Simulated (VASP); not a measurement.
## Geometry relaxation, with input and output: SbW2 (part 2 of 2)

The same run, continued: SbW2 (3 atoms in the cell); Kohn-Sham DFT of a periodic cell, BLYP, VASP PAW PBE potentials, recommended, no spin polarisation (VASP 6.6.1); cutoff 600 eV, 7×7×7 k-mesh, fermi-dirac of 0.05 eV. The structure was built on a prototype by a generator; it need not be a known phase. It belongs to a series of runs on one base structure; here: xc = BLYP.

Geometry of the input (Å; fractional positions):
```
0.0000  3.1330  3.1330
3.1330  0.0000  3.1330
3.1330  3.1330  0.0000
Sb 0.5000  0.5000  0.5000
W  0.2500  0.2500  0.2500
W  0.7500  0.7500  0.7500
```

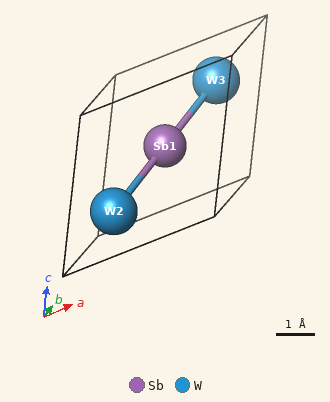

The geometry at step 2, counting from 0 (ball-and-stick view of the cell of the calculation, seen slightly off an axis; atoms are numbered from 1 in the order of the input).

### Parts of OUTCAR, continued
```
 Free energy of the ion-electron system (eV)
  ---------------------------------------------------
  ext. energy  EPLUGINS =         0.00000000
  ---------------------------------------------------
  free energy    TOTEN  =       -21.65290764 eV

  energy without entropy =      -21.61645601  energy(sigma->0) =      -21.63468182

------------------------ aborting loop because EDIFF is reached ----------------------------------------

  FORCE on cell =-STRESS in cart. coord.  units (eV):
  Direction    XX          YY          ZZ          XY          YZ          ZX
  --------------------------------------------------------------------------------------
  -------------------------------------------------------------------------------------
  Total        3.1559461      3.1559461      3.1559461      0.0000000      0.0000000     -0.0000000
  in kB       82.2100326     82.2100326     82.2100326      0.0000000      0.0000000     -0.0000000
  external PRESSURE =      82.2100326 kB  Pullay stress =       0.0000000 kB

 VOLUME and BASIS-vectors are now :
 -----------------------------------------------------------------------------
  energy-cutoff  :      600.00
  volume of cell :       61.51
      direct lattice vectors                 reciprocal lattice vectors
     0.000000000  3.133010000  3.133010000    -0.159590937  0.159590937  0.159590937
     3.133010000  0.000000000  3.133010000     0.159590937 -0.159590937  0.159590937
     3.133010000  3.133010000  0.000000000     0.159590937  0.159590937 -0.159590937

 POSITION                                       TOTAL-FORCE (eV/Angst)
 -----------------------------------------------------------------------------------
      3.13301      3.13301      3.13301        -0.000000     -0.000000     -0.000000
      1.56651      1.56651      1.56651         0.000000      0.000000      0.000000
      4.69951      4.69951      4.69951        -0.000000     -0.000000     -0.000000
 -----------------------------------------------------------------------------------
    total drift:                                0.000000      0.000000      0.000000

  FREE ENERGIE OF THE ION-ELECTRON SYSTEM (eV)
  ---------------------------------------------------
  free  energy   TOTEN  =       -21.6529076404 eV

  energy  without entropy=      -21.6164560063  energy(sigma->0) =      -21.63468182

--------------------------------------- Ionic step        2  -------------------------------------------

 number of electron      33.0000001 magnetization

------------------------ aborting loop because EDIFF is reached ----------------------------------------

  FORCE on cell =-STRESS in cart. coord.  units (eV):
  Direction    XX          YY          ZZ          XY          YZ          ZX
  --------------------------------------------------------------------------------------
  -------------------------------------------------------------------------------------
  Total       -5.1343117     -5.1343117     -5.1343117     -0.0000000      0.0000000     -0.0000000
  in kB     -115.2865844   -115.2865844   -115.2865844     -0.0000000      0.0000000     -0.0000000
  external PRESSURE =    -115.2865844 kB  Pullay stress =       0.0000000 kB

 VOLUME and BASIS-vectors are now :
 -----------------------------------------------------------------------------
  energy-cutoff  :      600.00
  volume of cell :       71.35
      direct lattice vectors                 reciprocal lattice vectors
    -0.000000000  3.292011527  3.292011527    -0.151882822  0.151882822  0.151882822
     3.292011527  0.000000000  3.292011527     0.151882822 -0.151882822  0.151882822
     3.292011527  3.292011527 -0.000000000     0.151882822  0.151882822 -0.151882822

 POSITION                                       TOTAL-FORCE (eV/Angst)
 -----------------------------------------------------------------------------------
      3.29201      3.29201      3.29201        -0.000000     -0.000000     -0.000000
      1.64601      1.64601      1.64601         0.000000      0.000000      0.000000
      4.93802      4.93802      4.93802         0.000000     -0.000000     -0.000000
 -----------------------------------------------------------------------------------
    total drift:                                0.000000      0.000000      0.000000

  FREE ENERGIE OF THE ION-ELECTRON SYSTEM (eV)
  ---------------------------------------------------
  free  energy   TOTEN  =       -21.4626918561 eV

  energy  without entropy=      -21.4159776450  energy(sigma->0) =      -21.43933475

--------------------------------------- Ionic step        3  -------------------------------------------

 number of electron      33.0000002 magnetization

------------------------ aborting loop because EDIFF is reached ----------------------------------------

  FORCE on cell =-STRESS in cart. coord.  units (eV):
  Direction    XX          YY          ZZ          XY          YZ          ZX
  --------------------------------------------------------------------------------------
  -------------------------------------------------------------------------------------
  Total       -0.0721010     -0.0721010     -0.0721010      0.0000000      0.0000000     -0.0000000
  in kB       -1.7846095     -1.7846095     -1.7846095      0.0000000      0.0000000     -0.0000000
  external PRESSURE =      -1.7846095 kB  Pullay stress =       0.0000000 kB

 VOLUME and BASIS-vectors are now :
 -----------------------------------------------------------------------------
  energy-cutoff  :      600.00
  volume of cell :       64.73
      direct lattice vectors                 reciprocal lattice vectors
    -0.000000000  3.186834748  3.186834748    -0.156895490  0.156895490  0.156895490
     3.186834748  0.000000000  3.186834748     0.156895490 -0.156895490  0.156895490
     3.186834748  3.186834748 -0.000000000     0.156895490  0.156895490 -0.156895490

 POSITION                                       TOTAL-FORCE (eV/Angst)
 -----------------------------------------------------------------------------------
      3.18683      3.18683      3.18683         0.000000     -0.000000     -0.000000
      1.59342      1.59342      1.59342        -0.000000     -0.000000     -0.000000
      4.78025      4.78025      4.78025         0.000000      0.000000      0.000000
 -----------------------------------------------------------------------------------
    total drift:                                0.000000      0.000000      0.000000

  FREE ENERGIE OF THE ION-ELECTRON SYSTEM (eV)
  ---------------------------------------------------
  free  energy   TOTEN  =       -21.7298351878 eV

  energy  without entropy=      -21.6900051912  energy(sigma->0) =      -21.70992019

--------------------------------------- Ionic step        4  -------------------------------------------

 number of electron      33.0000002 magnetization

 Free energy of the ion-electron system (eV)
  ---------------------------------------------------
  ext. energy  EPLUGINS =         0.00000000
  ---------------------------------------------------
  free energy    TOTEN  =       -21.72989399 eV

  energy without entropy =      -21.69013920  energy(sigma->0) =      -21.71001660

 E-fermi :   9.2422     XC(G=0): -10.8311

 val. band max:        9.2384423245   @ k =  -0.4286   0.1429   0.0000
 cond. band min:       9.2464527989   @ k =  -0.4286   0.4286   0.0000
 fundamental gap:      0.0080104744
 Fermi energy:         9.2422407910

 k-point     1 :       0.0000    0.0000    0.0000
  band No.  band energies     occupation
      1     -64.4150      2.00000
      2     -64.3906      2.00000
      3     -28.9548      2.00000
      4     -28.9548      2.00000
      5     -28.9548      2.00000
      6     -28.7942      2.00000
      7     -28.7942      2.00000
      8     -28.7942      2.00000
      9      -2.6441      2.00000
     10       4.4883      2.00000
     11       4.4883      2.00000
     12       4.4884      2.00000
     13       6.4204      2.00000
     14       6.4204      2.00000
     15       9.9243      0.00000
     16      10.7307      0.00000
     17      10.7307      0.00000
     18      10.7307      0.00000
     19      12.4289      0.00000
     20      12.4289      0.00000

 k-point     2 :       0.1429    0.0000    0.0000
  band No.  band energies     occupation
      1     -64.4138      2.00000
      2     -64.3917      2.00000
      3     -28.9494      2.00000
      4     -28.9473      2.00000
      5     -28.9473      2.00000
      6     -28.8038      2.00000
      7     -28.8026      2.00000
      8     -28.8026      2.00000
      9      -2.4561      2.00000
     10       4.2561      2.00000
     11       4.6077      2.00000
     12       4.6077      2.00000
     13       6.5709      2.00000
     14       6.5709      2.00000
     15      10.1459      0.00000
     16      10.4232      0.00000
     17      10.4232      0.00000
     18      10.5538      0.00000
     19      11.4235      0.00000
     20      11.4262      0.00000

 k-point     3 :       0.2857    0.0000    0.0000
  band No.  band energies     occupation
      1     -64.4103      2.00000
      2     -64.3950      2.00000
      3     -28.9326      2.00000
      4     -28.9262      2.00000
      5     -28.9262      2.00000
      6     -28.8302      2.00000
      7     -28.8258      2.00000
      8     -28.8258      2.00000
      9      -1.9812      2.00000
     10       3.8095      2.00000
     11       4.9098      2.00000
     12       4.9098      2.00000
     13       7.0238      2.00000
     14       7.0238      2.00000
     15       9.1052      1.87888
     16       9.6760      0.00034
     17       9.6760      0.00034
     18       9.9248      0.00000
     19      10.1518      0.00000
     20      10.1518      0.00000

 k-point     4 :       0.4286    0.0000    0.0000
  band No.  band energies     occupation
      1     -64.4054      2.00000
      2     -64.3999      2.00000
      3     -28.9041      2.00000
      4     -28.8951      2.00000
      5     -28.8951      2.00000
      6     -28.8664      2.00000
      7     -28.8586      2.00000
      8     -28.8586      2.00000
      9      -1.5252      2.00000
     10       3.4623      2.00000
     11       5.2040      2.00000
     12       5.2040      2.00000
     13       7.7152      2.00000
     14       7.7152      2.00000
     15       8.4555      2.00000
     16       8.6836      1.99997
     17       9.0202      1.97671
     18       9.0202      1.97671
     19       9.0770      1.92923
     20       9.0770      1.92923

 k-point     5 :       0.1429    0.1429    0.0000
  band No.  band energies     occupation
      1     -64.4135      2.00000
      2     -64.3920      2.00000
      3     -28.9604      2.00000
      4     -28.9604      2.00000
      5     -28.9181      2.00000
      6     -28.8359      2.00000
      7     -28.7901      2.00000
      8     -28.7901      2.00000
      9      -2.3947      2.00000
     10       4.0413      2.00000
     11       4.7365      2.00000
     12       4.7365      2.00000
     13       6.5077      2.00000
     14       6.6856      2.00000
     15      10.0911      0.00000
     16      10.0911      0.00000
     17      10.1205      0.00000
     18      10.7052      0.00000
     19      10.8429      0.00000
     20      12.4089      0.00000

 [... the levels of 14 k-points are left out ...]

 k-point    20 :      -0.2857    0.4286    0.1429
  band No.  band energies     occupation
      1     -64.4031      2.00000
      2     -64.4020      2.00000
      3     -29.0007      2.00000
      4     -28.9839      2.00000
      5     -28.9040      2.00000
      6     -28.8546      2.00000
      7     -28.7769      2.00000
      8     -28.7641      2.00000
      9      -1.0991      2.00000
     10       3.6200      2.00000
     11       4.1193      2.00000
     12       5.8812      2.00000
     13       6.9055      2.00000
     14       7.4751      2.00000
     15       7.5682      2.00000
     16       8.8752      1.99870
     17       9.0056      1.98254
     18       9.6441      0.00065
     19       9.7445      0.00009
     20      10.0869      0.00000

------------------------ aborting loop because EDIFF is reached ----------------------------------------

  FORCE on cell =-STRESS in cart. coord.  units (eV):
  Direction    XX          YY          ZZ          XY          YZ          ZX
  --------------------------------------------------------------------------------------
  -------------------------------------------------------------------------------------
  Total       -0.0051901     -0.0051901     -0.0051901      0.0000000     -0.0000000      0.0000000
  in kB       -0.1286093     -0.1286093     -0.1286093      0.0000000     -0.0000000      0.0000000
  external PRESSURE =      -0.1286093 kB  Pullay stress =       0.0000000 kB

 VOLUME and BASIS-vectors are now :
 -----------------------------------------------------------------------------
  energy-cutoff  :      600.00
  volume of cell :       64.66
      direct lattice vectors                 reciprocal lattice vectors
    -0.000000000  3.185632530  3.185632530    -0.156954701  0.156954701  0.156954701
     3.185632530  0.000000000  3.185632530     0.156954701 -0.156954701  0.156954701
     3.185632530  3.185632530 -0.000000000     0.156954701  0.156954701 -0.156954701

 POSITION                                       TOTAL-FORCE (eV/Angst)
 -----------------------------------------------------------------------------------
      3.18563      3.18563      3.18563        -0.000000     -0.000000     -0.000000
      1.59282      1.59282      1.59282         0.000000      0.000000      0.000000
      4.77845      4.77845      4.77845        -0.000000     -0.000000     -0.000000
 -----------------------------------------------------------------------------------
    total drift:                                0.000000      0.000000      0.000000

  FREE ENERGIE OF THE ION-ELECTRON SYSTEM (eV)
  ---------------------------------------------------
  free  energy   TOTEN  =       -21.7298939922 eV

  energy  without entropy=      -21.6901392006  energy(sigma->0) =      -21.71001660

 reached required accuracy - stopping structural energy minimisation
```

### CONTCAR
```
SbW2
   1.00000000000000
    -0.0000000000000000    3.1856325299494155    3.1856325299494155
     3.1856325299494155    0.0000000000000000    3.1856325299494155
     3.1856325299494155    3.1856325299494155   -0.0000000000000000
  Sb              W
     1     2
Direct
     0.5000000000000000    0.5000000000000000    0.5000000000000000
     0.2500000000000000    0.2500000000000000    0.2500000000000000
     0.7500000000000000    0.7500000000000000    0.7500000000000000

  0.00000000E+00  0.00000000E+00  0.00000000E+00
  0.00000000E+00  0.00000000E+00  0.00000000E+00
  0.00000000E+00  0.00000000E+00  0.00000000E+00
```

### Trajectory as extended XYZ (Å, eV, eV/Å), 4 frames, from step=0 to step=3
```
3
Lattice="0.0000 3.1330 3.1330 3.1330 0.0000 3.1330 3.1330 3.1330 0.0000" Properties=species:S:1:pos:R:3:forces:R:3 step=0 energy=-21.65291
Sb    3.1330    3.1330    3.1330    0.0000   0.0000   0.0000
W     1.5665    1.5665    1.5665    0.0000   0.0000   0.0000
W     4.6995    4.6995    4.6995    0.0000   0.0000   0.0000
3
Lattice="-0.0000 3.2920 3.2920 3.2920 0.0000 3.2920 3.2920 3.2920 -0.0000" Properties=species:S:1:pos:R:3:forces:R:3 step=1 energy=-21.46269
Sb    3.2920    3.2920    3.2920    0.0000   0.0000   0.0000
W     1.6460    1.6460    1.6460    0.0000   0.0000   0.0000
W     4.9380    4.9380    4.9380    0.0000   0.0000   0.0000
3
Lattice="-0.0000 3.1868 3.1868 3.1868 0.0000 3.1868 3.1868 3.1868 -0.0000" Properties=species:S:1:pos:R:3:forces:R:3 step=2 energy=-21.72984
Sb    3.1868    3.1868    3.1868    0.0000   0.0000   0.0000
W     1.5934    1.5934    1.5934    0.0000   0.0000   0.0000
W     4.7803    4.7803    4.7803    0.0000   0.0000   0.0000
3
Lattice="-0.0000 3.1856 3.1856 3.1856 0.0000 3.1856 3.1856 3.1856 -0.0000" Properties=species:S:1:pos:R:3:forces:R:3 step=3 energy=-21.72989
Sb    3.1856    3.1856    3.1856    0.0000   0.0000   0.0000
W     1.5928    1.5928    1.5928    0.0000   0.0000   0.0000
W     4.7784    4.7784    4.7784    0.0000   0.0000   0.0000
```

### Results in brief

```json
{"quantity": "outcome", "value": "converged"}
{"quantity": "space group (tolerance 0.01 Å)", "value": "Fm-3m (225)"}
{"quantity": "electrons treated", "value": "33"}
{"quantity": "free energy", "value": "−21.7299 eV"}
{"quantity": "Fermi energy", "value": "9.242 eV"}
{"quantity": "gap on the k-point mesh", "value": "none (metallic)"}
{"quantity": "pressure", "value": "−0.01 GPa"}
{"quantity": "final volume", "value": "64.66 Å³"}
{"quantity": "largest force (length of the vector) at the end", "value": "under 0.001 eV/Å"}
{"quantity": "final cell", "value": "a = 4.505 Å, b = 4.505 Å, c = 4.505 Å, α = 60.00°, β = 60.00°, γ = 60.00°"}
{"quantity": "hardware", "value": "1 thread of Intel Xeon (Granite Rapids), 64 GiB of memory available, shared host"}
{"quantity": "wall time", "value": "1.8 min"}
{"quantity": "peak memory", "value": "0.23 GiB"}
```

### Notes

Spin–orbit coupling is left out, which matters for W. The volume changed by more than 5 % on the plane waves of the start, so the result carries a basis error; a second relaxation from the end is advised.

A closer look at the VASP input:

The output of the VASP run above holds a warning:

```
Your highest band is occupied at some k-points! Unless you are
performing a calculation for an insulator or semiconductor, without
unoccupied bands, you have included TOO FEW BANDS!! Please increase
the parameter NBANDS in file INCAR to ensure that the highest band
is unoccupied at all k-points. It is always recommended to include
a few unoccupied bands to accelerate the convergence of
molecular-dynamics runs (even for insulators or semiconductors),
since the presence of unoccupied bands improves wavefunction
prediction and helps to suppress 'band-crossings'.
```

With 20 bands the highest one wasn't always empty. A run without an empty band can't tell whether further states should be occupied, and if they should, its results are off.

So the calculation was run again with this line in the INCAR, all else as before:

```
NBANDS = 28
```

The warning no longer appears.

|  | first run | second run |
| --- | --- | --- |
| energy per atom, σ → 0 (eV) | -7.2367 | -7.2367 |
| relaxed volume per atom (Å³) | 21.55 | 21.55 |
| relaxed length of the first cell vector (Å) | 4.505 | 4.505 |

Here the values hardly move, which could only be known by checking.

Both runs used VASP 6.6.1, the later one in a build with local bug fixes that don't change this comparison. The second took 119 s on one core of an Intel Xeon 6975P-C, on a shared host.

The run was launched with:

```sh
cat potpaw_PBE.64/Sb/POTCAR potpaw_PBE.64/W_sv/POTCAR > POTCAR
mpirun -np 1 vasp_std > vasp.out
```
